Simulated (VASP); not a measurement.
**SnGeO$_{4}$: geometry relaxation (part 2 of 5)**

SnGeO$_{4}$ (6 atoms in the cell); Kohn-Sham DFT of a periodic cell, LDA, VASP PAW LDA potentials, recommended, no spin polarisation (VASP 6.6.1); cutoff 300 eV, 6×4×4 k-mesh, Gaussian smearing of 0.02 eV. 

Geometry of the input (Å; fractional positions):
```
0.0000  0.0000  3.0731
4.5652  0.0000  0.0000
0.0000  4.5652  0.0000
Ge 0.5000  0.5000  0.5000
Sn 0.0000  0.0000  0.0000
O  0.5000  0.1940  0.8060
O  0.5000  0.8060  0.1940
O  0.0000  0.3060  0.3060
O  0.0000  0.6940  0.6940
```

OSZICAR, continued:
```
RMM:  17    -0.446456319861E+02   -0.65716E-07   -0.83426E-07  1551   0.452E-03
   9 F= -.44645632E+02 E0= -.44645632E+02  d E =-.437843E-01
       N       E                     dE             d eps       ncg     rms          rms(c)
DAV:   1    -0.446457038309E+02   -0.71910E-04   -0.16177E-03  2151   0.740E-01    0.519E-02
RMM:   2    -0.446456581508E+02    0.45680E-04   -0.10527E-04  1995   0.100E-01    0.247E-02
RMM:   3    -0.446456453463E+02    0.12805E-04   -0.56685E-05  2006   0.712E-02    0.562E-03
RMM:   4    -0.446456446004E+02    0.74583E-06   -0.65682E-06  2201   0.210E-02    0.265E-03
RMM:   5    -0.446456445574E+02    0.43062E-07   -0.17121E-06  2237   0.102E-02    0.185E-03
RMM:   6    -0.446456445786E+02   -0.21181E-07   -0.66454E-07  1770   0.654E-03
  10 F= -.44645645E+02 E0= -.44645645E+02  d E =-.437969E-01
       N       E                     dE             d eps       ncg     rms          rms(c)
DAV:   1    -0.446555199428E+02   -0.98754E-02   -0.10633E+00  1982   0.811E+00    0.588E-01
RMM:   2    -0.446514080636E+02    0.41119E-02   -0.29566E-02  2146   0.141E+00    0.305E-01
RMM:   3    -0.446495821928E+02    0.18259E-02   -0.64451E-03  2168   0.654E-01    0.961E-02
RMM:   4    -0.446494564906E+02    0.12570E-03   -0.15278E-03  2236   0.321E-01    0.298E-02
RMM:   5    -0.446494848369E+02   -0.28346E-04   -0.39289E-04  2446   0.157E-01    0.249E-02
RMM:   6    -0.446494923749E+02   -0.75380E-05   -0.11298E-04  2456   0.799E-02    0.109E-02
RMM:   7    -0.446494962063E+02   -0.38314E-05   -0.45657E-05  2508   0.419E-02    0.499E-03
RMM:   8    -0.446494976957E+02   -0.14893E-05   -0.16784E-05  2327   0.243E-02    0.138E-03
RMM:   9    -0.446494984641E+02   -0.76840E-06   -0.83969E-06  2096   0.143E-02    0.115E-03
RMM:  10    -0.446494987700E+02   -0.30596E-06   -0.35699E-06  1898   0.932E-03    0.667E-04
RMM:  11    -0.446494989332E+02   -0.16313E-06   -0.19462E-06  1706   0.617E-03    0.391E-04
RMM:  12    -0.446494989946E+02   -0.61431E-07   -0.81342E-07  1551   0.445E-03
  11 F= -.44649499E+02 E0= -.44649499E+02  d E =-.385442E-02
       N       E                     dE             d eps       ncg     rms          rms(c)
DAV:   1    -0.446495523341E+02   -0.53401E-04   -0.53960E-03  1996   0.582E-01    0.419E-02
RMM:   2    -0.446495315077E+02    0.20826E-04   -0.14869E-04  2152   0.100E-01    0.218E-02
RMM:   3    -0.446495220215E+02    0.94861E-05   -0.32282E-05  2169   0.466E-02    0.669E-03
RMM:   4    -0.446495214285E+02    0.59301E-06   -0.76212E-06  2249   0.226E-02    0.213E-03
RMM:   5    -0.446495215649E+02   -0.13636E-06   -0.20724E-06  2248   0.111E-02    0.176E-03
RMM:   6    -0.446495215944E+02   -0.29540E-07   -0.66257E-07  1840   0.600E-03
  12 F= -.44649522E+02 E0= -.44649522E+02  d E =-.387702E-02
       N       E                     dE             d eps       ncg     rms          rms(c)
DAV:   1    -0.446514345012E+02   -0.19129E-02   -0.67717E-02  2581   0.248E+00    0.248E-01
RMM:   2    -0.446503561441E+02    0.10784E-02   -0.18043E-03  2066   0.380E-01    0.138E-01
RMM:   3    -0.446498977777E+02    0.45837E-03   -0.12340E-03  2016   0.261E-01    0.270E-02
RMM:   4    -0.446498938544E+02    0.39233E-05   -0.17458E-04  2228   0.119E-01    0.993E-03
RMM:   5    -0.446498976249E+02   -0.37705E-05   -0.52030E-05  2407   0.584E-02    0.671E-03
RMM:   6    -0.446498983037E+02   -0.67882E-06   -0.13302E-05  2429   0.342E-02    0.374E-03
RMM:   7    -0.446498988451E+02   -0.54138E-06   -0.58213E-06  2307   0.163E-02    0.100E-03
RMM:   8    -0.446498989577E+02   -0.11263E-06   -0.19599E-06  2072   0.991E-03    0.123E-03
RMM:   9    -0.446498990025E+02   -0.44710E-07   -0.79346E-07  1715   0.546E-03
  13 F= -.44649899E+02 E0= -.44649899E+02  d E =-.377408E-03
       N       E                     dE             d eps       ncg     rms          rms(c)
DAV:   1    -0.446499128486E+02   -0.13891E-04   -0.48212E-04  2484   0.207E-01    0.210E-02
RMM:   2    -0.446499051019E+02    0.77466E-05   -0.12914E-05  2074   0.318E-02    0.117E-02
RMM:   3    -0.446499017980E+02    0.33039E-05   -0.85416E-06  2022   0.217E-02    0.229E-03
RMM:   4    -0.446499017812E+02    0.16757E-07   -0.13819E-06  2179   0.980E-03    0.807E-04
RMM:   5    -0.446499017927E+02   -0.11443E-07   -0.39524E-07  1620   0.514E-03
  14 F= -.44649902E+02 E0= -.44649902E+02  d E =-.380198E-03
       N       E                     dE             d eps       ncg     rms          rms(c)
DAV:   1    -0.446500502579E+02   -0.14848E-03   -0.79632E-03  2333   0.119E+00    0.874E-02
RMM:   2    -0.446499394565E+02    0.11080E-03   -0.35797E-04  2006   0.172E-01    0.423E-02
RMM:   3    -0.446499030750E+02    0.36381E-04   -0.15401E-04  2020   0.111E-01    0.103E-02
RMM:   4    -0.446499018365E+02    0.12386E-05   -0.23766E-05  2208   0.408E-02    0.451E-03
RMM:   5    -0.446499019720E+02   -0.13556E-06   -0.59181E-06  2388   0.190E-02    0.290E-03
RMM:   6    -0.446499020036E+02   -0.31590E-07   -0.17824E-06  2219   0.107E-02    0.191E-03
RMM:   7    -0.446499020297E+02   -0.26081E-07   -0.69040E-07  1675   0.595E-03
  15 F= -.44649902E+02 E0= -.44649902E+02  d E =-.237046E-06
       N       E                     dE             d eps       ncg     rms          rms(c)
DAV:   1    -0.446499562849E+02   -0.54281E-04   -0.20179E-03  2333   0.601E-01    0.442E-02
RMM:   2    -0.446499281219E+02    0.28163E-04   -0.90711E-05  2002   0.864E-02    0.214E-02
RMM:   3    -0.446499188210E+02    0.93009E-05   -0.38939E-05  2013   0.557E-02    0.515E-03
RMM:   4    -0.446499184935E+02    0.32753E-06   -0.59572E-06  2210   0.203E-02    0.222E-03
RMM:   5    -0.446499185246E+02   -0.31099E-07   -0.15209E-06  2237   0.946E-03    0.143E-03
RMM:   6    -0.446499185319E+02   -0.73751E-08   -0.51808E-07  1706   0.556E-03
  16 F= -.44649919E+02 E0= -.44649919E+02  d E =-.167393E-04
```

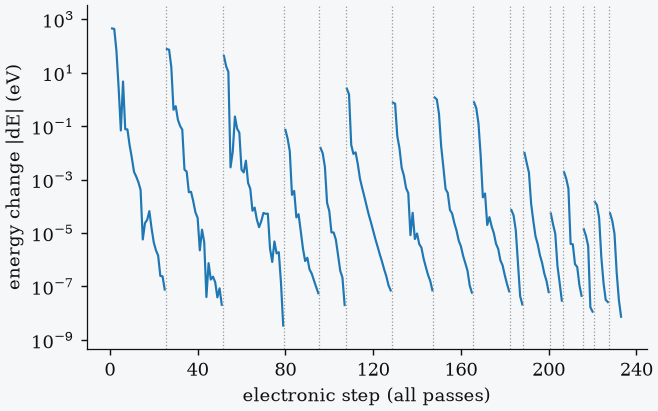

Convergence of the self-consistent field: energy change |dE| against the electronic step. Each stretch between dotted lines is the SCF of one geometry step of a relaxation. The 16 ionic steps take 5 to 28 electronic steps each. The density is held fixed in the first few steps, and dE rises again when its update begins.

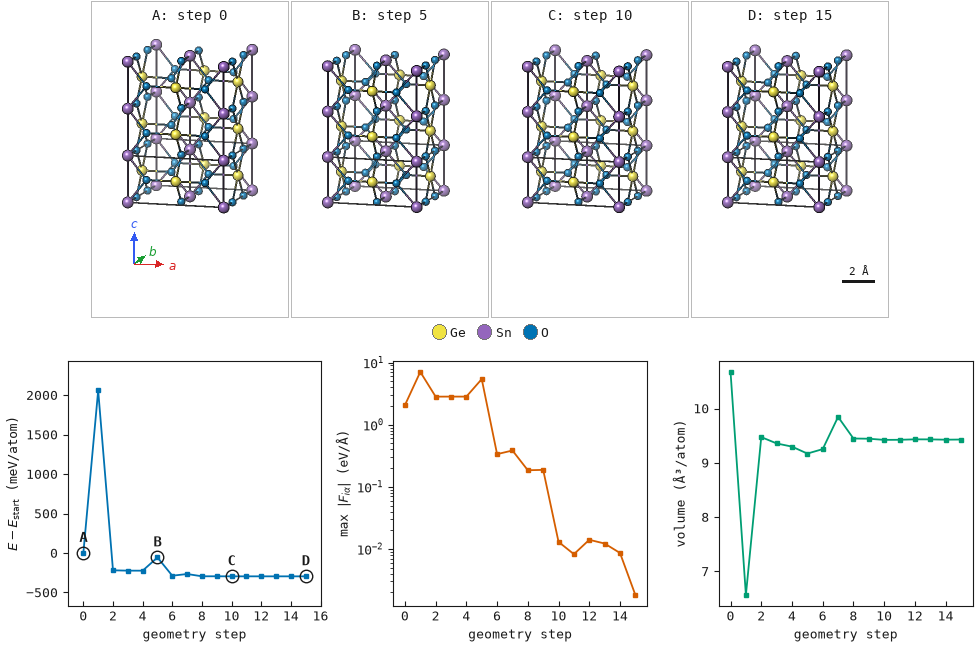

Frames of the relaxation (ball-and-stick view of the cell 2 times as large as that of the calculation, set on its symmetry axes, repeated 1 × 1 × 3, seen slightly off an axis) above the curves, on which the letters mark them (steps are counted from 0).

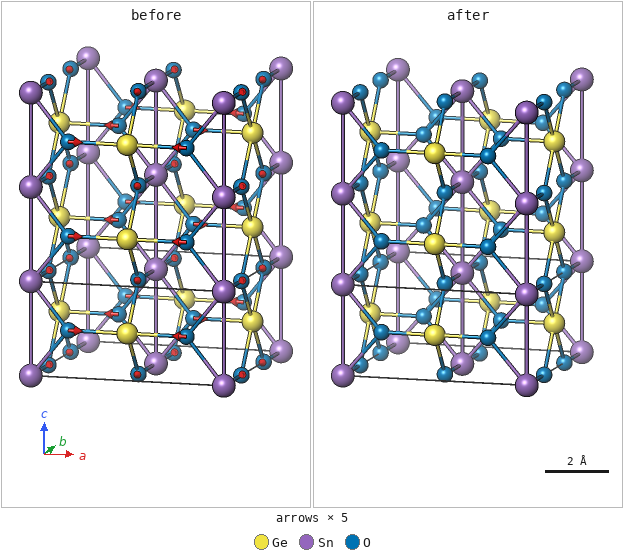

Before (left) and after (right) the relaxation, at one scale (ball-and-stick view of the cell 2 times as large as that of the calculation, set on its symmetry axes, repeated 1 × 1 × 3, seen slightly off an axis). The red arrows give the displacements (without the part carried along by the change of the cell), magnified 5 times. The largest moves relative to the cell, 0.10 Å, are those of O3 and O4. Ge and Sn stay in place. Cell: a 6.456 → 6.152 Å (−4.7 %), b 6.456 → 6.207 Å (−3.9 %), c 3.073 → 2.963 Å (−3.6 %). Volume −11.7 %. Among the contacts that change: Ge1–O3 1.975 → 1.780 Å, Ge1–O5 1.982 → 1.872 Å, Sn2–Sn2 3.073 → 2.963 Å, Sn2–O5 1.975 → 1.960 Å. Among the angles that change: Sn2–O3–Sn2 101.6° → 97.7°, O5–Ge1–O5 101.6° → 104.7°, Ge1–O5–Ge1 101.6° → 104.7°. The space group stays Cmmm (No. 65). After 15 geometry steps the energy has fallen by 295 meV per atom. The largest force component goes from 2.1 to 0.0018 eV/Å. (Atoms are counted from 1 in the order of the input.)

Parts of OUTCAR:
```
SYSTEM = SnGeO4
   EDIFF = 1E-7
   EDIFFG = -0.005
   ENCUT = 300
   GGA = CA
   IBRION = 2
   ISIF = 3
   ISMEAR = 0
   LASPH = .True.
   LREAL = .False.
   NELM = 80
   NSW = 60
   PREC = Accurate

 ion  position               nearest neighbor table
   1  0.500  0.500  0.500-   3 1.98   4 1.98   5 1.98   6 1.98   5 1.98   6 1.98
   2  0.000  0.000  0.000-   5 1.98   6 1.98   3 1.98   4 1.98   3 1.98   4 1.98
   3  0.500  0.194  0.806-   1 1.98   2 1.98   2 1.98
   4  0.500  0.806  0.194-   1 1.98   2 1.98   2 1.98
   5  0.000  0.306  0.306-   2 1.98   1 1.98   1 1.98
   6  0.000  0.694  0.694-   2 1.98   1 1.98   1 1.98

  LATTYP: Found a simple tetragonal cell.
 ALAT       =     4.5651570100
 C/A-ratio  =     0.6731631187

  Lattice vectors:

 A1 = (   4.5651570100,   0.0000000000,   0.0000000000)
 A2 = (   0.0000000000,   4.5651570100,   0.0000000000)
 A3 = (   0.0000000000,   0.0000000000,   3.0730953300)

Analysis of symmetry for initial positions (statically):
=====================================================================
 Subroutine PRICEL returns:
 Original cell was already a primitive cell.

 Routine SETGRP: Setting up the symmetry group for a
 simple tetragonal supercell.

 Subroutine GETGRP returns: Found  8 space group operations
 (whereof  8 operations were pure point group operations)
 out of a pool of 16 trial point group operations.

The static configuration has the point symmetry D_2h.

Analysis of symmetry for dynamics (positions and initial velocities):
=====================================================================
 Subroutine PRICEL returns:
 Original cell was already a primitive cell.

 Routine SETGRP: Setting up the symmetry group for a
 simple tetragonal supercell.

 Subroutine GETGRP returns: Found  8 space group operations
 (whereof  8 operations were pure point group operations)
 out of a pool of 16 trial point group operations.

The dynamic configuration has the point symmetry D_2h.

 Subroutine INISYM returns: Found  8 space group operations
 (whereof  8 operations are pure point group operations),
 and found     1 'primitive' translations

----------------------------------------------------------------------------------------

                                     Primitive cell

  volume of cell :      64.0453

  direct lattice vectors                    reciprocal lattice vectors
     0.000000000  0.000000000  3.073095330     0.000000000  0.000000000  0.325404809
     4.565157010  0.000000000  0.000000000     0.219050516  0.000000000  0.000000000
     0.000000000  4.565157010  0.000000000     0.000000000  0.219050516  0.000000000

  length of vectors
     3.073095330  4.565157010  4.565157010     0.325404809  0.219050516  0.219050516

  position of ions in fractional coordinates (direct lattice)
     0.500000000  0.500000000  0.500000000
     0.000000000  0.000000000  0.000000000
     0.500000000  0.194027700  0.805972300
     0.500000000  0.805972300  0.194027700
     0.000000000  0.305972300  0.305972300
     0.000000000  0.694027700  0.694027700

  ion indices of the primitive-cell ions
   primitive index   ion index
                 1           1
                 2           2
                 3           3
                 4           4
                 5           5
                 6           6

----------------------------------------------------------------------------------------

 KPOINTS: k-points

Automatic generation of k-mesh.
 Grid dimensions read from file:
 generate k-points for:    6    4    4

 Generating k-lattice:

  Cartesian coordinates                     Fractional coordinates (reciprocal lattice)
     0.000000000  0.000000000  0.054234135     0.166666667  0.000000000  0.000000000
     0.054762629  0.000000000  0.000000000     0.000000000  0.250000000  0.000000000
     0.000000000  0.054762629  0.000000000     0.000000000  0.000000000  0.250000000

  Length of vectors
     0.054234135  0.054762629  0.054762629

  Shift w.r.t. Gamma in fractional coordinates (k-lattice)
     0.000000000  0.000000000  0.000000000

 Subroutine IBZKPT returns following result:
 ===========================================

 Found     28 irreducible k-points:

 Following reciprocal coordinates:
            Coordinates               Weight
  0.000000  0.000000  0.000000      1.000000
  0.166667  0.000000  0.000000      2.000000
  0.333333  0.000000  0.000000      2.000000
  0.500000  0.000000  0.000000      1.000000
  0.000000  0.250000  0.000000      4.000000
  0.166667  0.250000  0.000000      8.000000
  0.333333  0.250000  0.000000      8.000000
  0.500000  0.250000  0.000000      4.000000
  0.000000  0.500000  0.000000      2.000000
  0.166667  0.500000  0.000000      4.000000
  0.333333  0.500000  0.000000      4.000000
  0.500000  0.500000  0.000000      2.000000
  0.000000  0.250000  0.250000      2.000000
  0.000000 -0.250000  0.250000      2.000000
  0.166667  0.250000  0.250000      4.000000
  0.166667 -0.250000  0.250000      4.000000
  0.333333  0.250000  0.250000      4.000000
  0.333333 -0.250000  0.250000      4.000000
  0.500000  0.250000  0.250000      2.000000
  0.500000 -0.250000  0.250000      2.000000
  0.000000  0.500000  0.250000      4.000000
  0.166667  0.500000  0.250000      8.000000
  0.333333  0.500000  0.250000      8.000000
  0.500000  0.500000  0.250000      4.000000
 [... further k-points ...]
   k-points           NKPTS =     28   k-points in BZ     NKDIM =     28   number of bands    NBANDS=     31
   number of dos      NEDOS =    301   number of ions     NIONS =      6
   total plane-waves  NPLWV =  14112
   dimension x,y,z NGX =    18 NGY =   28 NGZ =   28
   dimension x,y,z NGXF=    36 NGYF=   56 NGZF=   56
   ions per type =               1   1   4
   NGX,Y,Z   is equivalent  to a cutoff of   9.74, 10.20, 10.20 a.u.
   NGXF,Y,Z  is equivalent  to a cutoff of  19.48, 20.39, 20.39 a.u.
 SYSTEM =  SnGeO4
   PREC   = accura    normal or accurate (medium, high low for compatibility)
   ISTART =      0    job   : 0-new  1-cont  2-samecut
   ICHARG =      2    charge: 1-file 2-atom 10-const
   ISPIN  =      1    spin polarized calculation?
   LNONCOLLINEAR =      F non collinear calculations
   LSORBIT =      F    spin-orbit coupling
   LASPH  =      T    aspherical Exc in radial PAW
   ENCUT  =  300.0 eV  22.05 Ry    4.70 a.u.   4.34  6.45  6.45*2*pi/ulx,y,z
   NELM   =     80;   NELMIN=  2; NELMDL= -5     # of ELM steps
   EDIFF  = 0.1E-06   stopping-criterion for ELM
   LREAL  =      F    real-space projection
   EDIFFG = -.5E-02   stopping-criterion for IOM
   NSW    =     60    number of steps for IOM
   IBRION =      2    ionic relax: 0-MD 1-quasi-New 2-CG
   NFREE  =      1    steps in history (QN), initial steepest desc. (CG)
   ISIF   =      3    stress and relaxation
   ISYM   =      2    0-nonsym 1-usesym 2-fastsym
   POTIM  = 0.5000    time-step for ionic-motion
   TEBEG  =    0.0;   TEEND  =   0.0 temperature during run
   PSTRESS=    0.0 pullay stress
   NELECT =      52.0000    total number of electrons
   NUPDOWN=      -1.0000    fix difference up-down
   EMIN   =  10.00;   EMAX   =-10.00  energy-range for DOS
   EFERMI =   0.00;   METHOD = LEGACY
   ISMEAR =     0;   SIGMA  =   0.02  broadening in eV -4-tet -1-fermi 0-gaus
   EFERMI_NEDOS =   21; number of points for ismear=-14 and -15
   IALGO  =     68    algorithm
   IMIX   =      4    mixing-type and parameters
     AMIX     =   0.40;   BMIX     =  1.00
     AMIX_MAG =   1.60;   BMIX_MAG =  1.00
  volume/ion in A,a.u.               =      10.67        72.03
  Fermi-wavevector in a.u.,A,eV,Ry     =   1.527262  2.886106 31.735973  2.332528
  Thomas-Fermi vector in A             =   2.635182
   LORBIT       =      0    0 simple, 1 ext, 2 COOP (PROOUT), +10 PAW based schemes
   GGA     = CA    functional components
   LHFCALC =     F    Hartree Fock is set to
   AEXX    =    0.0000 exact exchange contribution
   IVDW    =     0    specifies the selected vdW correction
   LEPSILON=     F    determine dielectric tensor
   LRPA    =     F    only Hartree local field effects (RPA)
 conjugate gradient relaxation of ions
 non-spin polarized calculation
 RMM-DIIS sequential band-by-band and
 Gauss-broadening in eV      SIGMA  =   0.02
  energy-cutoff  :      300.00
  volume of cell :       64.05
 maximum number of plane-waves:       776
 NGX is ok and might be reduce to    18
   NGX =  9   NGY = 13   NGZ = 13

--------------------------------------- Ionic step        1  -------------------------------------------

 number of electron      51.9999998 magnetization

 Free energy of the ion-electron system (eV)
  ---------------------------------------------------
  ext. energy  EPLUGINS =         0.00000000
  ---------------------------------------------------
  free energy    TOTEN  =       -42.87715585 eV

  energy without entropy =      -42.87715585  energy(sigma->0) =      -42.87715585

------------------------ aborting loop because EDIFF is reached ----------------------------------------
```

(Continued in part 3 of 5.)

Cost: the LDA cell relaxation behind this (6 atoms in its input) took 2.8 min on 2 MPI ranks of Intel Xeon Platinum 8488C (Sapphire Rapids). Command: `mpirun -np 2 vasp_std > vasp.out`. The host was shared with other jobs, which can slow a run.

Follow-up:

There is a fault in the input of the VASP run above. ENCUT = 300 eV lies below the default cutoff (ENMAX) of the O potential. An incomplete basis shows most in the stress, where it acts as a false pressure (Pulay stress), and so also in a relaxed cell. The usual choice for stresses is about 1.3 times the largest ENMAX.

The run was repeated with this line in the INCAR, all else as before:

```
ENCUT = 520
```

|  | first run | second run |
| --- | --- | --- |
| relaxed volume per atom (Å³) | 9.43 | 10.54 |
| relaxed length of the first cell vector (Å) | 2.963 | 3.041 |
| relaxed length of the second cell vector (Å) | 4.370 | 4.560 |
| relaxed length of the third cell vector (Å) | 4.370 | 4.560 |
| gap on the k mesh (eV) | 2.59 | 1.20 |

With the change the gap falls by 1.39 eV and the relaxed volume per atom grows by 1.11 Å³ (12 %). As far as this setting goes, the second run's values are the better ones. The other settings and the input cell are as before, and weren't tested.

Both runs used VASP 6.6.1, the later one in a build with local bug fixes that don't change this comparison. The second took 240 s on one core of an Intel Xeon 6975P-C, on a shared host.
